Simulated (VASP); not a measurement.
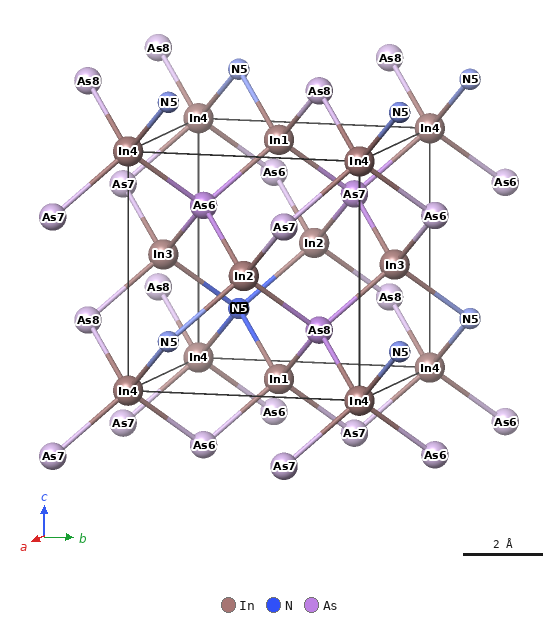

Figure 1. The structure as given in the input (ball-and-stick view of the cell of the calculation, seen slightly off an axis; neighbours outside the cell are drawn fainter; atoms are numbered from 1 in the order of the input).

**Geometry relaxation of In₄As₃N (part 1 of 3)**

System: In₄As₃N (defect cell, 8 atoms in the cell).
Method: Kohn-Sham DFT of a periodic cell, PBE, VASP PAW PBE potentials, recommended, no spin polarisation (VASP 6.6.1).

The structure derives from an entry of the Crystallography Open Database.

## OSZICAR
```
N       E                     dE             d eps       ncg     rms          rms(c)
DAV:   1     0.671501853333E+03    0.67150E+03   -0.29819E+04   860   0.165E+03
DAV:   2     0.650408102770E+02   -0.60646E+03   -0.59528E+03   884   0.441E+02
DAV:   3    -0.273286217840E+02   -0.92369E+02   -0.89963E+02  1064   0.187E+02
DAV:   4    -0.342622272521E+02   -0.69336E+01   -0.68615E+01  1072   0.484E+01
DAV:   5    -0.344723779188E+02   -0.21015E+00   -0.20968E+00  1208   0.864E+00    0.118E+01
DAV:   6    -0.333499313985E+02    0.11224E+01   -0.25501E+01  1434   0.308E+01    0.116E+01
DAV:   7    -0.311930329970E+02    0.21569E+01   -0.11607E+01  1130   0.818E+00    0.377E+00
DAV:   8    -0.312292426309E+02   -0.36210E-01   -0.14493E+00   913   0.398E+00    0.133E+00
DAV:   9    -0.312254215232E+02    0.38211E-02   -0.12718E-01  1284   0.154E+00    0.827E-01
DAV:  10    -0.312291510255E+02   -0.37295E-02   -0.26425E-02  1094   0.999E-01    0.208E-01
DAV:  11    -0.312292284849E+02   -0.77459E-04   -0.60913E-03  1157   0.611E-01    0.116E-01
DAV:  12    -0.312294771015E+02   -0.24862E-03   -0.15932E-03  1302   0.197E-01    0.371E-02
DAV:  13    -0.312295094167E+02   -0.32315E-04   -0.25785E-04   984   0.692E-02    0.175E-02
DAV:  14    -0.312295209340E+02   -0.11517E-04   -0.60658E-05  1010   0.254E-02    0.768E-03
DAV:  15    -0.312295199347E+02    0.99926E-06   -0.74050E-06   823   0.178E-02
   1 F= -.31229520E+02 E0= -.31229797E+02  d E =-.312295E+02
       N       E                     dE             d eps       ncg     rms          rms(c)
DAV:   1    -0.313672412181E+02   -0.13772E+00   -0.13065E+02  1239   0.538E+01    0.251E+00
DAV:   2    -0.316501064045E+02   -0.28287E+00   -0.29072E+00  1106   0.102E+01    0.575E-01
DAV:   3    -0.316608489439E+02   -0.10743E-01   -0.14872E-01  1282   0.213E+00    0.796E-01
DAV:   4    -0.316605001262E+02    0.34882E-03   -0.47019E-03  1306   0.371E-01    0.637E-01
DAV:   5    -0.316600330126E+02    0.46711E-03   -0.26564E-03  1027   0.244E-01    0.222E-01
DAV:   6    -0.316599195963E+02    0.11342E-03   -0.15239E-03  1116   0.293E-01    0.148E-01
DAV:   7    -0.316599402251E+02   -0.20629E-04   -0.13704E-04   982   0.664E-02    0.668E-02
DAV:   8    -0.316599437433E+02   -0.35182E-05   -0.17627E-05  1155   0.340E-02    0.181E-02
DAV:   9    -0.316599471956E+02   -0.34523E-05   -0.59946E-06   814   0.127E-02    0.876E-03
DAV:  10    -0.316599482942E+02   -0.10987E-05   -0.15808E-06   672   0.679E-03    0.224E-03
DAV:  11    -0.316599486000E+02   -0.30581E-06   -0.39628E-07   500   0.567E-03
   2 F= -.31659949E+02 E0= -.31660456E+02  d E =-.430429E+00
       N       E                     dE             d eps       ncg     rms          rms(c)
DAV:   1    -0.310377843492E+02    0.62216E+00   -0.58724E+02  1306   0.149E+02    0.329E+00
DAV:   2    -0.321049193492E+02   -0.10671E+01   -0.11007E+01  1050   0.219E+01    0.864E-01
DAV:   3    -0.321378568321E+02   -0.32937E-01   -0.45725E-01  1279   0.457E+00    0.958E-01
DAV:   4    -0.321363254338E+02    0.15314E-02   -0.10823E-02  1228   0.727E-01    0.824E-01
DAV:   5    -0.321355084520E+02    0.81698E-03   -0.39964E-03  1055   0.279E-01    0.320E-01
DAV:   6    -0.321352945166E+02    0.21394E-03   -0.28747E-03  1182   0.336E-01    0.178E-01
DAV:   7    -0.321353570466E+02   -0.62530E-04   -0.44896E-04  1075   0.127E-01    0.100E-01
DAV:   8    -0.321353793765E+02   -0.22330E-04   -0.56196E-05  1198   0.414E-02    0.337E-02
DAV:   9    -0.321354033554E+02   -0.23979E-04   -0.40907E-05  1137   0.336E-02    0.226E-02
DAV:  10    -0.321354041717E+02   -0.81632E-06   -0.47024E-06   887   0.209E-02
   3 F= -.32135404E+02 E0= -.32136137E+02  d E =-.905884E+00
       N       E                     dE             d eps       ncg     rms          rms(c)
DAV:   1    -0.318729909257E+02    0.26241E+00   -0.75180E+01  1090   0.388E+01    0.331E+00
DAV:   2    -0.321699550172E+02   -0.29696E+00   -0.30683E+00  1228   0.105E+01    0.115E+00
DAV:   3    -0.321678638485E+02    0.20912E-02   -0.38698E-02  1269   0.167E+00    0.911E-01
DAV:   4    -0.321665849479E+02    0.12789E-02   -0.44120E-03  1327   0.646E-01    0.577E-01
DAV:   5    -0.321662164521E+02    0.36850E-03   -0.21743E-03  1036   0.305E-01    0.257E-01
DAV:   6    -0.321662064747E+02    0.99774E-05   -0.50639E-04  1168   0.168E-01    0.627E-02
DAV:   7    -0.321662287505E+02   -0.22276E-04   -0.95974E-05  1486   0.584E-02    0.352E-02
DAV:   8    -0.321662340950E+02   -0.53446E-05   -0.33178E-05  1071   0.312E-02    0.219E-02
DAV:   9    -0.321662343329E+02   -0.23781E-06   -0.15661E-05   925   0.221E-02    0.147E-02
DAV:  10    -0.321662349200E+02   -0.58712E-06   -0.12406E-06   642   0.864E-03
   4 F= -.32166235E+02 E0= -.32167253E+02  d E =-.936715E+00
       N       E                     dE             d eps       ncg     rms          rms(c)
DAV:   1    -0.321618194481E+02    0.44149E-02   -0.23226E+00  1098   0.627E+00    0.402E-01
DAV:   2    -0.321673615019E+02   -0.55421E-02   -0.59661E-02  1207   0.177E+00    0.132E-01
DAV:   3    -0.321673081278E+02    0.53374E-04   -0.10312E-03  1325   0.277E-01    0.112E-01
DAV:   4    -0.321672924354E+02    0.15692E-04   -0.82488E-05  1158   0.734E-02    0.738E-02
DAV:   5    -0.321672869905E+02    0.54450E-05   -0.53638E-05  1151   0.646E-02    0.271E-02
DAV:   6    -0.321672894893E+02   -0.24988E-05   -0.13777E-05  1034   0.259E-02    0.941E-03
DAV:   7    -0.321672908178E+02   -0.13285E-05   -0.21165E-06   692   0.725E-03    0.403E-03
DAV:   8    -0.321672908735E+02   -0.55655E-07   -0.43530E-07   469   0.632E-03
   5 F= -.32167291E+02 E0= -.32168379E+02  d E =-.937771E+00
```

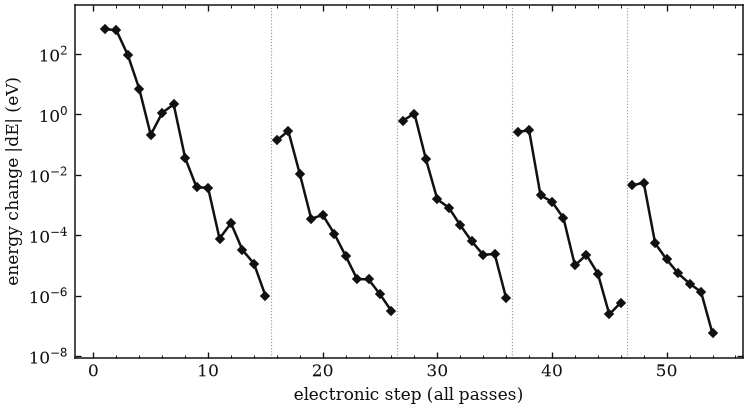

Figure 2. Convergence of the self-consistent field: energy change |dE| against the electronic step. Each stretch between dotted lines is the SCF of one geometry step of a relaxation. The 5 ionic steps take 8 to 15 electronic steps each. The density is held fixed in the first few steps, and dE rises again when its update begins.

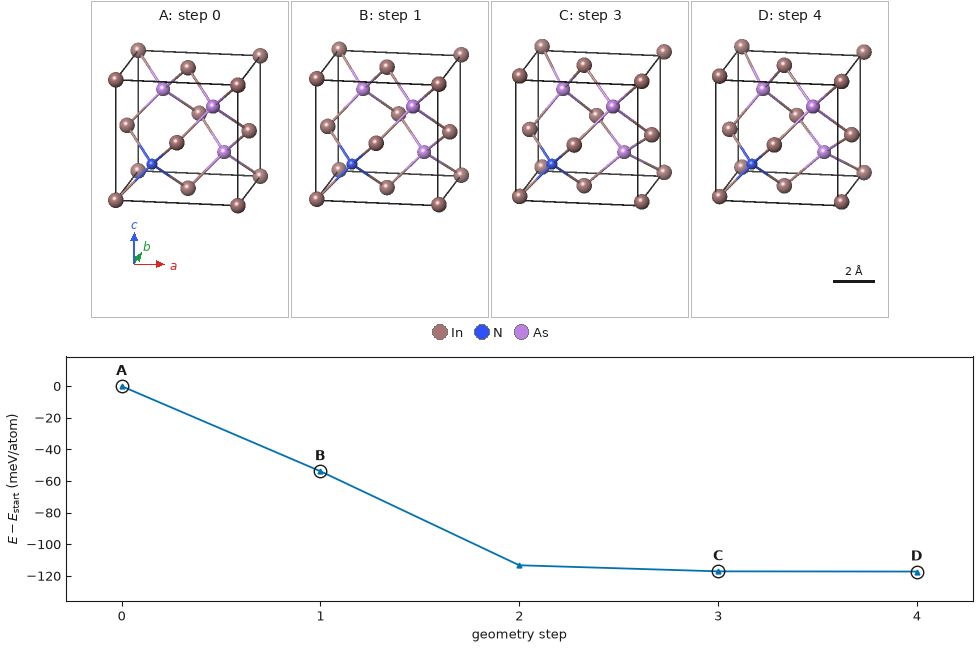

Figure 3. Frames of the relaxation (ball-and-stick view of the cell of the calculation, seen slightly off an axis) above the curves, on which the letters mark them (steps are counted from 0).

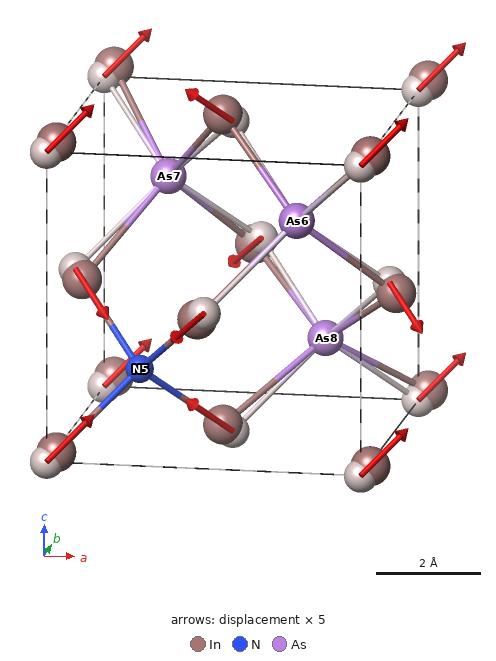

Figure 4. Start (faint) and end (solid) with the displacements as red arrows, magnified 5 times (ball-and-stick view of the cell of the calculation, seen slightly off an axis). The largest moves, 0.28 Å, are those of In1, In2, In3 and In4. N and As stay in place. The cell doesn't change. Among the contacts that change: In1–N5 2.680 → 2.404 Å, In1–As6 2.680 → 2.784 Å. Among the angles that change: In1–As7–In3 109.5° → 120.2°, As6–In1–As7 109.5° → 103.6°, N5–In1–As6 109.5° → 114.8°. The energy falls by 117 meV per atom in 4 geometry steps. The largest force component goes from 0.91 to 0.0037 eV/Å. (Atoms are counted from 1 in the order of the input.)

## Parts of OUTCAR
```
PREC = Normal
   ENCUT = 450
   EDIFF = 1E-6
   ISMEAR = 1
   LREAL = Auto
   LASPH = True
   NELM = 80
   ISIF = 2
   GGA = PE
   IBRION = 2
   NSW = 70
   EDIFFG = -0.025

 ion  position               nearest neighbor table
   1  0.500  0.500  0.000-   5 2.68   6 2.68   7 2.68   8 2.68
   2  0.000  0.500  0.500-   5 2.68   6 2.68   7 2.68   8 2.68
   3  0.500  0.000  0.500-   5 2.68   6 2.68   7 2.68   8 2.68
   4  0.000  0.000  0.000-   5 2.68   6 2.68   7 2.68   8 2.68
   5  0.250  0.250  0.250-   1 2.68   2 2.68   3 2.68   4 2.68
   6  0.750  0.250  0.750-   1 2.68   2 2.68   3 2.68   4 2.68
   7  0.250  0.750  0.750-   1 2.68   2 2.68   3 2.68   4 2.68
   8  0.750  0.750  0.250-   1 2.68   2 2.68   3 2.68   4 2.68

  LATTYP: Found a simple cubic cell.
 ALAT       =     6.1882640000

  Lattice vectors:

 A1 = (   0.0000000000,  -6.1882640000,   0.0000000000)
 A2 = (   0.0000000000,   0.0000000000,  -6.1882640000)
 A3 = (   6.1882640000,   0.0000000000,   0.0000000000)

Analysis of symmetry for initial positions (statically):
=====================================================================
 Subroutine PRICEL returns:
 Original cell was already a primitive cell.

 Routine SETGRP: Setting up the symmetry group for a
 simple cubic supercell.

 Subroutine GETGRP returns: Found 24 space group operations
 (whereof  6 operations were pure point group operations)
 out of a pool of 48 trial point group operations.

The static configuration has the point symmetry C_3v.
 The point group associated with its full space group is T_d .

Analysis of symmetry for dynamics (positions and initial velocities):
=====================================================================
 Subroutine PRICEL returns:
 Original cell was already a primitive cell.

 Routine SETGRP: Setting up the symmetry group for a
 simple cubic supercell.

 Subroutine GETGRP returns: Found 24 space group operations
 (whereof  6 operations were pure point group operations)
 out of a pool of 48 trial point group operations.

The dynamic configuration has the point symmetry C_3v.
 The point group associated with its full space group is T_d .

 Subroutine INISYM returns: Found 24 space group operations
 (whereof  6 operations are pure point group operations),
 and found     1 'primitive' translations

----------------------------------------------------------------------------------------

                                     Primitive cell

  volume of cell :     236.9772

  direct lattice vectors                    reciprocal lattice vectors
     0.000000000 -6.188264000  0.000000000     0.000000000 -0.161596209  0.000000000
     0.000000000  0.000000000 -6.188264000     0.000000000  0.000000000 -0.161596209
     6.188264000  0.000000000  0.000000000     0.161596209  0.000000000  0.000000000

  length of vectors
     6.188264000  6.188264000  6.188264000     0.161596209  0.161596209  0.161596209

  position of ions in fractional coordinates (direct lattice)
     0.500000000  0.500000000  0.000000000
     0.000000000  0.500000000  0.500000000
     0.500000000  0.000000000  0.500000000
     0.000000000  0.000000000  0.000000000
     0.250000000  0.250000000  0.250000000
     0.750000000  0.250000000  0.750000000
     0.250000000  0.750000000  0.750000000
     0.750000000  0.750000000  0.250000000

  ion indices of the primitive-cell ions
   primitive index   ion index
                 1           1
                 2           2
                 3           3
                 4           4
                 5           5
                 6           6
                 7           7
                 8           8

----------------------------------------------------------------------------------------

 KPOINTS: regular mesh

Automatic generation of k-mesh.
 Grid dimensions read from file:
 generate k-points for:    4    4    4

 Generating k-lattice:

  Cartesian coordinates                     Fractional coordinates (reciprocal lattice)
     0.000000000 -0.040399052  0.000000000     0.250000000  0.000000000  0.000000000
     0.000000000  0.000000000 -0.040399052     0.000000000  0.250000000  0.000000000
     0.040399052  0.000000000  0.000000000     0.000000000  0.000000000  0.250000000

  Length of vectors
     0.040399052  0.040399052  0.040399052

  Shift w.r.t. Gamma in fractional coordinates (k-lattice)
     0.000000000  0.000000000  0.000000000

 Subroutine IBZKPT returns following result:
 ===========================================

 Found     10 irreducible k-points:

 Following reciprocal coordinates:
            Coordinates               Weight
  0.000000  0.000000  0.000000      1.000000
  0.250000  0.000000  0.000000      6.000000
  0.500000  0.000000  0.000000      3.000000
  0.250000  0.250000  0.000000     12.000000
  0.500000  0.250000  0.000000     12.000000
  0.500000  0.500000  0.000000      3.000000
  0.250000  0.250000  0.250000      8.000000
  0.500000  0.250000  0.250000     12.000000
  0.500000  0.500000  0.250000      6.000000
  0.500000  0.500000  0.500000      1.000000
```

Cost: the PBE relaxation behind this (8 atoms in its input) needed 3.2 min of wall time on one MPI rank of Intel Xeon Platinum 8488C (Sapphire Rapids). Launch command: `mpirun -np 1 vasp_std > vasp.out`. The host was shared with other jobs, which can slow a run.

A closer look at the VASP input:

The output of the VASP run above holds a warning:

```
You have a (more or less) 'small supercell' and for smaller cells
it is recommended to use the reciprocal-space projection scheme!
The real-space optimization is not efficient for small cells and it
is also less accurate ...
Therefore, set LREAL=.FALSE. in the INCAR file.
```

LREAL = Auto evaluates the projectors on a real-space grid. That approximation is meant to save time in large cells, and LREAL = .FALSE. avoids its error.

The run was repeated with this line in the INCAR, and nothing else changed:

```
LREAL = .FALSE.
```

The warning no longer appears.

|  | first run | second run |
| --- | --- | --- |
| energy per atom, σ → 0 (eV) | -4.0210 | -4.0207 |

Here the values hardly move, which could only be known by checking.

Both runs used VASP 6.6.1, the later one in a build with local bug fixes. The second took 164 s on one core of an Intel Xeon 6975P-C, on a shared host.
